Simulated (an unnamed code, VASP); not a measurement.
# Zr8HN8 (H on ZrN(001)) in two plane-wave programs, part 2 of 2

Wanted: the spread between two codes on one cell, functional and k mesh.

VASP 6.6.1 and the unnamed code.

So far: Set-up; VASP: single point, PBEsol.

**3. The unnamed code: single point, PBEsol**

Level of this step: the unnamed code beside VASP: Kohn-Sham DFT, plane waves, PBEsol (unnamed code).

The unnamed code runs on its default PAW (the set named soft_2) files.

The same cell, functional, mesh and smearing now go to the unnamed code, which takes its cutoff from its data sets.

The input, input.yaml:

```yaml
crystal:
  lattice:
    - [6.448813844, 0.0, 0.0]
    - [0.0, 6.448813844, 0.0]
    - [0.0, 0.0, 24.59]
  atoms:
    - { symbol: Zr, position: [0.0, 0.0, 0.325335502] }
    - { symbol: Zr, position: [0.0, 0.5, 0.325335502] }
    - { symbol: Zr, position: [0.5, 0.0, 0.325335502] }
    - { symbol: Zr, position: [0.5, 0.5, 0.325335502] }
    - { symbol: Zr, position: [0.25, 0.25, 0.41805612] }
    - { symbol: Zr, position: [0.25, 0.75, 0.41805612] }
    - { symbol: Zr, position: [0.75, 0.25, 0.41805612] }
    - { symbol: Zr, position: [0.75, 0.75, 0.41805612] }
    - { symbol: Zr, position: [0.0, 0.0, 0.5111887771] }
    - { symbol: Zr, position: [0.0, 0.5, 0.5111887771] }
    - { symbol: Zr, position: [0.5, 0.0, 0.5111887771] }
    - { symbol: Zr, position: [0.5, 0.5, 0.5111887771] }
    - { symbol: Zr, position: [0.25, 0.25, 0.6083692344] }
    - { symbol: Zr, position: [0.25, 0.75, 0.6016729828] }
    - { symbol: Zr, position: [0.75, 0.25, 0.6016729828] }
    - { symbol: Zr, position: [0.75, 0.75, 0.6083692344] }
    - { symbol: "N", position: [0.25, 0.25, 0.325335502] }
    - { symbol: "N", position: [0.25, 0.75, 0.325335502] }
    - { symbol: "N", position: [0.75, 0.25, 0.325335502] }
    - { symbol: "N", position: [0.75, 0.75, 0.325335502] }
    - { symbol: "N", position: [0.0, 0.0, 0.41805612] }
    - { symbol: "N", position: [0.0, 0.5, 0.41805612] }
    - { symbol: "N", position: [0.5, 0.0, 0.41805612] }
    - { symbol: "N", position: [0.5, 0.5, 0.41805612] }
    - { symbol: "N", position: [0.25, 0.25, 0.511594067] }
    - { symbol: "N", position: [0.25, 0.75, 0.5127386564] }
    - { symbol: "N", position: [0.75, 0.25, 0.5127386564] }
    - { symbol: "N", position: [0.75, 0.75, 0.511594067] }
    - { symbol: "N", position: [0.0, 0.0, 0.6030521405] }
    - { symbol: "N", position: [0.0, 0.5, 0.6030521405] }
    - { symbol: "N", position: [0.5, 0.0, 0.6030521405] }
    - { symbol: "N", position: [0.5, 0.5, 0.6030521405] }
    - { symbol: H, position: [0.25, 0.25, 0.6857751137] }
    - { symbol: H, position: [0.75, 0.75, 0.6857751137] }
hamiltonian:
  xc: pbesol
  pseudopotentials: { kind: paw }
kpoints:
  mp_grid: { grid: [4, 4, 1] }
scf:
  occupations: { method: methfessel_paxton, width: 0.1 }
  n_extra_bands: 12
efield:
  axis: 3
  dipole_correction: true
  ramp_width: 0.04
output:
  forces: true
  eigenvalues: true
```

Started as:

```console
$ dft run input.yaml --threads 8 --pin off --max-ram 18432MiB --backend cpu --events-out ev --progress --plain --runs-dir out
```

Numbers of over 12 decimals in the logs are rounded to 6 here.

The program printed:

```text
scf.n_extra_bands = 12 over 137 filled bands (N_el = 274.0): the run solves 149 bands
Engine: dft, aarch64-unknown-linux-gnu
Pseudopotentials: kind: paw
Pseudopotential: Zr, paw, valence charge 12, recommended cutoff 420 eV (normal), Zr.paw
Pseudopotential: N, paw, valence charge 5, recommended cutoff 420 eV (normal), N.paw
Pseudopotential: H, paw, valence charge 1, recommended cutoff 420 eV (normal), H.paw
Functional definition: PBEsol
  exchange = pbesol_x
  correlation = pbesol_c
Crystal: 34 atoms, lattice volume = 1022.629 Å³
Basis set: ecut = 420 eV, 20015 PW (Γ), exchange–correlation on 90×90×360 points (8 copies of the dense FFT grid, shifted against one another)
Bands: 149, of which v1, the nominal top of the filled ones, is band 137 counted from 1 (136 counted from 0)
Symmetry: 16 space group operations
Space group: P4mm (ITA 99), of the structure as read, at distance tolerance 1.0e-4 Å
k-points: 6 of 16
Non-local potential: Zr, projectors of the file, l = 0: 3, l = 1: 2, l = 2: 2, l = 3: 2
Non-local potential: N, projectors of the file, l = 0: 2, l = 1: 2, l = 2: 1
Non-local potential: H, projectors of the file, l = 0: 2, l = 1: 1
PAW form: soft (Blöchl's): semilocal exchange-correlation on the pseudo side does not see the compensation charge
PAW frozen core: Zr, regenerated for the run's functional, and the local potential with it (the file was generated under x = pbe(κ = 0.804, μ = 0.219515), c = pbe(β = 0.066725))
PAW frozen core: N, regenerated for the run's functional, and the local potential with it (the file was generated under x = pbe(κ = 0.804, μ = 0.219515), c = pbe(β = 0.066725))
PAW one-centre angular grid: Zr, 590 points (default); XC on 64 Gauss nodes
PAW one-centre angular grid: N, 110 points (default); XC on 64 Gauss nodes
PAW one-centre angular grid: H, 110 points (default); XC on 64 Gauss nodes
Initial density: superposition of atomic densities (neutral atoms: chi_scale 0, normalization atom), corrected by the library's trained network
Initial wavefunctions: pseudopotential atomic-orbital guess
Functional: x = pbesol(κ = 0.804, μ = 0.123457), c = pbesol(β = 0.046)
SCF iter   1: F=—  HF=-72197.195048 eV  |F-HF|=—  |Δ(HF+E_count)|=         —  Δρ=8.50e-3  dr2=1.17e0  ethr=1.77e-3  p=-0.663 e·Å  D=-1.17e-1 V/Å  ΔV_dip=2.88 eV  dr2_dipole=1.43e-3  V_vac-E_F(+/−)=5.54/2.66 eV  ⟨swp⟩=7.7  Hψ=4541  notcnv=0
efield: sawtooth ramp at fractional position 0.9856 (placed from the atoms, in the widest stretch of the axis that holds none; the zero of the levels goes with the place), width 0.0400; the density the first Hamiltonian is built on has a dipole p = -0.663 e·Å; the dipole correction subtracts the counter field D = -1.17e-1 V/Å, which shifts the + side's vacuum level by +2.88 eV against the − side's; the planar-averaged density in the ramp window peaks in size at 6.8e-5 e/Å³
preconditioner: auto → LDOS  [metal: Δε(μ)=0.049 eV  Ē_g=7.274 eV  σ=0.100 eV  W_gap=0.38  n_scr=164 (ndim 8)  ℏωp=14.0 eV  f_vac=0.553  D(μ)=17.84/eV (n_scr^D=92)  β→1.0]
SCF iter   2: F=—  HF=-72197.051603 eV  |F-HF|=—  |Δ(HF+E_count)|=   1.43e-1  S|Δr|=    0.00e0  Δρ=5.48e-3  dr2=2.91e-1  ethr=4.27e-4  p=-0.747 e·Å  D=-1.32e-1 V/Å  ΔV_dip=3.25 eV  dr2_dipole=1.78e-3  V_vac-E_F(+/−)=5.75/2.50 eV  ⟨swp⟩=2.3  Hψ=1595  notcnv=0  defer=13
SCF iter   3: F=—  HF=-72197.000474 eV  |F-HF|=—  |Δ(HF+E_count)|=   5.11e-2  S|Δr|=    0.00e0  Δρ=1.40e-3  dr2=6.72e-2  ethr=1.06e-4  p=-0.714 e·Å  D=-1.26e-1 V/Å  ΔV_dip=3.11 eV  dr2_dipole=1.78e-2  V_vac-E_F(+/−)=5.60/2.49 eV  ⟨swp⟩=2.3  Hψ=1387  notcnv=0  defer=13
SCF iter   4: F=—  HF=-72196.995571 eV  |F-HF|=—  |Δ(HF+E_count)|=   4.90e-3  S|Δr|=    0.00e0  Δρ=4.24e-4  dr2=1.72e-2  ethr=2.45e-5  p=-0.736 e·Å  D=-1.30e-1 V/Å  ΔV_dip=3.20 eV  dr2_dipole=2.51e-3  V_vac-E_F(+/−)=5.62/2.42 eV  ⟨swp⟩=2.0  Hψ=1260  notcnv=0  defer=13
SCF iter   5: F=—  HF=-72196.995056 eV  |F-HF|=—  |Δ(HF+E_count)|=   5.15e-4  S|Δr|=    0.00e0  Δρ=3.58e-4  dr2=2.76e-3  ethr=6.27e-6  p=-0.755 e·Å  D=-1.34e-1 V/Å  ΔV_dip=3.28 eV  dr2_dipole=1.07e-3  V_vac-E_F(+/−)=5.60/2.32 eV  ⟨swp⟩=2.3  Hψ=1328  notcnv=0  defer=13
SCF iter   6: F=—  HF=-72196.994743 eV  |F-HF|=—  |Δ(HF+E_count)|=   3.12e-4  S|Δr|=    0.00e0  Δρ=8.23e-5  dr2=2.97e-4  ethr=1.01e-6  p=-0.765 e·Å  D=-1.35e-1 V/Å  ΔV_dip=3.33 eV  dr2_dipole=5.12e-5  V_vac-E_F(+/−)=5.62/2.29 eV  ⟨swp⟩=2.5  Hψ=1487  notcnv=0  defer=13
SCF iter   7: F=—  HF=-72196.994782 eV  |F-HF|=—  |Δ(HF+E_count)|=   3.85e-5  S|Δr|=    0.00e0  Δρ=3.86e-5  dr2=1.38e-4  ethr=1.08e-7  p=-0.771 e·Å  D=-1.36e-1 V/Å  ΔV_dip=3.35 eV  dr2_dipole=1.55e-5  V_vac-E_F(+/−)=5.62/2.27 eV  ⟨swp⟩=2.8  Hψ=1470  notcnv=0  defer=13
SCF iter   8: F=—  HF=-72196.994791 eV  |F-HF|=—  |Δ(HF+E_count)|=   9.41e-6  S|Δr|=    0.00e0  Δρ=2.44e-5  dr2=7.45e-5  ethr=5.03e-8  p=-0.772 e·Å  D=-1.37e-1 V/Å  ΔV_dip=3.36 eV  dr2_dipole=1.93e-5  V_vac-E_F(+/−)=5.62/2.26 eV  ⟨swp⟩=2.3  Hψ=1006  notcnv=0  defer=13
SCF iter   9: F=—  HF=-72196.994333 eV  |F-HF|=—  |Δ(HF+E_count)|=   4.58e-4  S|Δr|=    0.00e0  Δρ=1.71e-5  dr2=1.12e-5  ethr=2.72e-8  p=-0.773 e·Å  D=-1.37e-1 V/Å  ΔV_dip=3.36 eV  dr2_dipole=2.33e-6  V_vac-E_F(+/−)=5.62/2.26 eV  ⟨swp⟩=2.3  Hψ=999  notcnv=0  defer=13
SCF iter  10: F=—  HF=-72196.994333 eV  |F-HF|=—  |Δ(HF+E_count)|=   4.54e-7  S|Δr|=    0.00e0  Δρ=4.23e-6  dr2=7.18e-7  ethr=4.09e-9  p=-0.774 e·Å  D=-1.37e-1 V/Å  ΔV_dip=3.37 eV  dr2_dipole=2.97e-7  V_vac-E_F(+/−)=5.62/2.26 eV  ⟨swp⟩=2.2  Hψ=1245  notcnv=0  defer=13
SCF iter  11: F=—  HF=-72196.994333 eV  |F-HF|=—  |Δ(HF+E_count)|=   5.47e-8  S|Δr|=    0.00e0  Δρ=1.14e-6  dr2=1.01e-7  ethr=2.62e-10  p=-0.774 e·Å  D=-1.37e-1 V/Å  ΔV_dip=3.37 eV  dr2_dipole=3.87e-8  V_vac-E_F(+/−)=5.62/2.26 eV  ⟨swp⟩=2.8  Hψ=1306  notcnv=0  defer=13
SCF iter  12: F=-72196.994333 eV  HF=-72196.994333 eV  |F-HF|=1.45e-8  |Δ(HF+E_count)|=   2.93e-8  S|Δr|=    0.00e0  Δρ=4.91e-7  dr2=1.16e-8  ethr=3.65e-11  p=-0.774 e·Å  D=-1.37e-1 V/Å  ΔV_dip=3.37 eV  dr2_dipole=6.57e-9  V_vac-E_F(+/−)=5.62/2.26 eV  ⟨swp⟩=15.8  Hψ=3469  notcnv=0
SCF 1 converged in 12 iterations: F = -72196.994333 eV  dr2 = 1.16e-8
  greatest PAW one-centre occupation: 0.996 electrons in one spin orbital (limit 2), on the Zr atom at site 3 (counted from 0), in its partial waves of l = 0
SCF converged after 12 iterations
Stability not checked: this state was not tested for a lower state beside it, because cold or Methfessel-Paxton smearing, or corrected tetrahedra, fill the levels in a way that the test cannot read (fill_not_monotonic; see scf.lower_state_search)
Free energy (F): -72196.994333 eV
Harris-Foulkes:  -72196.994333 eV  (|F-HF|=1.45e-8)
Internal energy: -72196.982987 eV  (E = F + TS)
E sigma→0 (E₀):  -72196.991496 eV
Entropy (-TS):   -0.011346 eV (-0.334 meV/atom)
Fermi energy:    4.115316 eV
Step filling:    the computed levels leave a gap of 0.0144 eV = 0.1 smearing widths at the electron count; against every level under it full and every level over it empty, smearing changes F+E_penalty+E_count by -7.760 meV and its σ→0 estimate by -4.923 meV
Dipole field:    D = -0.136832 V/Å  (p = -0.773291 e·Å, saw-weighted, corrected)
Work function:   Φ+ = 5.6214 eV   Φ− = 2.2567 eV
Levels:          The Fermi level and band energies are counted from a zero that moves with the ramp; work functions are not
--- Per-component energies (eV) ---
  E_band       = -4047.911656
  E_kinetic    = 7459.249289
  E_local      = -276156.623668  (includes V_loc(G=0)·N_el)
  E_nonlocal   = 2003.757058
  E_hartree    = 134293.793067
  E_xc         = -3558.832692
  E_vxc        = -4313.126060  (∫ρ·V_xc dr)
  E_paw        = -48346.797926  (= ΣΔE_a)
  E_vpaw       = -1592.787930  (= ΣTr[D̂ρ^β])
  E_aug_tail   = -0.000478  (compensation charges beyond the density's cutoff)
  E_efield     = 0.052905  (sawtooth field / dipole correction)
  E_vefield    = -35.955335  (∫n·V_field dr)
  E_ewald      = 112105.318350
  E_core_change = 3.101108  (= ΣΔE_core)
  E_smearing   = -0.011346  (= −TS)
  E_closure    = -0.000000  (closes the sum)
  Σ components = -72196.994333   (vs F -72196.994333, Δ=0.00e0)
--- Forces (eV/Å), atoms counted from 1 ---
  atom   1  Zr     0.00000000     0.00000000     1.70371536
  atom   2  Zr     0.00000000     0.00000000     1.70371536
  atom   3  Zr     0.00000000     0.00000000     1.70371536
  atom   4  Zr     0.00000000     0.00000000     1.70371536
  atom   5  Zr    -0.00000000    -0.00000000    -0.30698660
  atom   6  Zr     0.00000000     0.00000000     0.32236869
  atom   7  Zr     0.00000000     0.00000000     0.32236869
  atom   8  Zr    -0.00000000    -0.00000000    -0.30698660
  atom   9  Zr    -0.00000000     0.00000000    -0.00485238
  atom  10  Zr    -0.00000000    -0.00000000    -0.00485238
  atom  11  Zr    -0.00000000    -0.00000000    -0.00485238
  atom  12  Zr    -0.00000000     0.00000000    -0.00485238
  atom  13  Zr    -0.00000000     0.00000000    -0.01524326
  atom  14  Zr    -0.00000000    -0.00000000    -0.01096505
  atom  15  Zr    -0.00000000    -0.00000000    -0.01096505
  atom  16  Zr    -0.00000000     0.00000000    -0.01524326
  atom  17  N     -0.00000000     0.00000000    -1.07436022
  atom  18  N     -0.00000000     0.00000000    -0.64869833
  atom  19  N     -0.00000000     0.00000000    -0.64869833
  atom  20  N     -0.00000000     0.00000000    -1.07436022
  atom  21  N     -0.00000000     0.00000000    -0.83209051
  atom  22  N     -0.00000000     0.00000000    -0.83209051
  atom  23  N     -0.00000000     0.00000000    -0.83209051
  atom  24  N     -0.00000000     0.00000000    -0.83209051
  atom  25  N      0.00000000     0.00000000     0.01550742
  atom  26  N      0.00000000     0.00000000     0.00946120
  atom  27  N      0.00000000     0.00000000     0.00946120
  atom  28  N      0.00000000     0.00000000     0.01550742
  atom  29  N      0.00000000     0.00000000    -0.00271847
  atom  30  N     -0.00000000     0.00000000    -0.00271847
  atom  31  N     -0.00000000     0.00000000    -0.00271847
  atom  32  N      0.00000000     0.00000000    -0.00271847
  atom  33  H     -0.00000000    -0.00000000    -0.01923149
  atom  34  H     -0.00000000    -0.00000000    -0.01923149
  max |Σ_I F_I| component: 7.92e-5 eV/Å
--- Band table (eV; the first three rows and the last of 6) ---
  k-point 0: bands = [... 133 lower, 2.6978, 2.7243, 3.3844, 3.7296, 3.7296, 4.1556, 4.5130, 4.5130, ... 8 higher]
  k-point 1: bands = [... 133 lower, 2.7359, 3.3657, 3.9519, 3.9646, 4.0302, 4.1253, 4.4097, 4.5609, ... 8 higher]
  k-point 2: bands = [... 133 lower, 3.3249, 3.5652, 3.5652, 4.0818, 4.0818, 4.3047, 4.3047, 4.6230, ... 8 higher]
  k-point 5: bands = [... 133 lower, 2.9911, 4.4327, 4.4327, 4.7222, 4.7222, 4.9217, 4.9217, 5.0355, ... 8 higher]
```

Elapsed: 15 s, on 8 threads of Arm Neoverse V2, shared host; peak memory 3.6 GiB; 1.9 min of CPU time.

**4. Side by side**

Known differences besides the PAW data sets themselves: the cutoff is 420 eV in the unnamed code and 400 eV in VASP (PREC = Normal, projectors in real space); the unnamed code makes its cores anew for this functional, VASP keeps those of its PBE data sets. Total energies have different zeros and are not compared.

Both answers:

| quantity | unnamed code | VASP | difference |
| --- | --- | --- | --- |
| work function, lower of the two faces (eV) | 2.26 | 2.22 | +0.04 |
| work function, higher of the two faces (eV) | 5.62 | 5.60 | +0.02 |

Forces on 10 of the 34 atoms, picked by the larger force of the two programs (eV/Å; atoms numbered as in POSCAR):

| atom | unnamed code x, y, z | VASP x, y, z |
| --- | --- | --- |
| Zr1 | 0.000, 0.000, 1.704 | 0.000, 0.000, 1.672 |
| Zr2 | 0.000, 0.000, 1.704 | 0.000, 0.000, 1.672 |
| Zr3 | 0.000, 0.000, 1.704 | 0.000, 0.000, 1.672 |
| Zr4 | 0.000, 0.000, 1.704 | 0.000, 0.000, 1.672 |
| N17 | 0.000, 0.000, -1.074 | 0.000, 0.000, -1.087 |
| N20 | 0.000, 0.000, -1.074 | 0.000, 0.000, -1.087 |
| N21 | 0.000, 0.000, -0.832 | 0.000, 0.000, -0.831 |
| N22 | 0.000, 0.000, -0.832 | 0.000, 0.000, -0.831 |
| N23 | 0.000, 0.000, -0.832 | 0.000, 0.000, -0.831 |
| N24 | 0.000, 0.000, -0.832 | 0.000, 0.000, -0.831 |

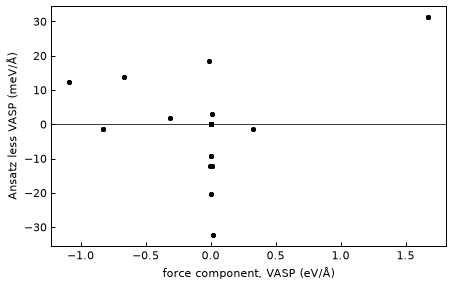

Difference of the force components against their size.

The forces differ by 9.7 meV/Å r.m.s., which is 2.3 % of the r.m.s. force of 0.42 eV/Å (both taken over all components, held atoms included).

**5. What came out**

| Quantity | Value |
| --- | --- |
| r.m.s. force difference (single point, PBEsol) | 2.3 % of the r.m.s. force |

In words: The r.m.s. force difference is 2.3 % of the r.m.s. force (single point, PBEsol), within the 3 % picked in this series as the mark of a large difference. Differences of this kind measure data sets and numerical settings, not the functional's error against experiment.

**Correction: too little vacuum**

The run discussed here is shown in an earlier part, not in this one.

The log of VASP's work-function run of Zr8HN8 at PBEsol has this warning:

```text
 -----------------------------------------------------------------------------
|                                                                             |
|           W    W    AA    RRRRR   N    N  II  N    N   GGGG   !!!           |
|           W    W   A  A   R    R  NN   N  II  NN   N  G    G  !!!           |
|           W    W  A    A  R    R  N N  N  II  N N  N  G       !!!           |
|           W WW W  AAAAAA  RRRRR   N  N N  II  N  N N  G  GGG   !            |
|           WW  WW  A    A  R   R   N   NN  II  N   NN  G    G                |
|           W    W  A    A  R    R  N    N  II  N    N   GGGG   !!!           |
|                                                                             |
|     Did not find any points to average over, which means that no vacuum     |
|     field-free region was found. Please increase the size of  your cell     |
|     in the dimension of the dipole correction to obtain accurate            |
|     workfunction values.                                                    |
|                                                                             |
 -----------------------------------------------------------------------------
```

Levels are measured from the potential in the vacuum, so it has to be flat there. Widening the vacuum shows whether it was wide enough.

The rerun has 16 Å more vacuum, with the slab unchanged. Its thresholds are tighter too, and the first input is also run with tightened thresholds, to tell their effect from the setting's. Gentler mixing helps it to converge. Changes to INCAR:

```diff
-EDIFF = 1E-06
+EDIFF = 1E-08
-NELM = 120
+NELM = 500
-ALGO = Fast
+ALGO = Normal
-DIPOL = 0.5 0.5 0.478
+DIPOL = 0.5 0.5 0.483
+AMIN = 0.01
+AMIX = 0.1
+BMIX = 1
```

The runs of the test:

| run | cell height (Å) | work function, upper face (eV) | work function, lower face (eV) |
| --- | --- | --- | --- |
| first run | 24.6 | 5.602 | 2.221 |
| tighter thresholds and a steadier solver | 24.6 | 5.602 | 2.222 |
| test | 32.6 | 5.618 | 2.248 |
| rerun | 40.6 | 5.621 | 2.258 |

The last two rows agree within 0.011 eV, so these results are converged in this setting to about that. The rerun's log still has the warning on the vacuum. The first run was on 8 MPI ranks of Intel Xeon 6975P-C (Granite Rapids), shared host. The new runs used another build of VASP 6.6.1, on 8 MPI ranks of AMD EPYC (Zen 4) in a virtual machine, shared host.

The work function at the lower face goes from 2.221 to 2.258 eV (+1.6 %). The new values replace the first ones. The other numbers above are still those of the first settings.

Beside the unnamed code, whose run is unchanged (differences are the unnamed code less VASP):

| quantity | unnamed code | VASP, first | VASP, rerun | difference, first | difference, rerun |
| --- | --- | --- | --- | --- | --- |
| work function, upper face (eV) | 5.621 | 5.602 | 5.621 | +0.019 | 0.000 |
| work function, lower face (eV) | 2.257 | 2.221 | 2.258 | +0.035 | -0.001 |

The rerun lies closer to the unnamed code in every row, so VASP's set-up was at least part of the first difference there.

[Lines on the potential files, build, host, timing and source positions are cut from VASP's logs without a mark.]

[Logs are printed without paths, hosts, clocks, repeated set-up lines and the standing remarks that a program may print on its own settings, such as how far it seeks lower states.]

[Hosts, paths, dates, database ids (printed as entryN), source tags and the programs' standing remarks are cut or masked in the printed files.]
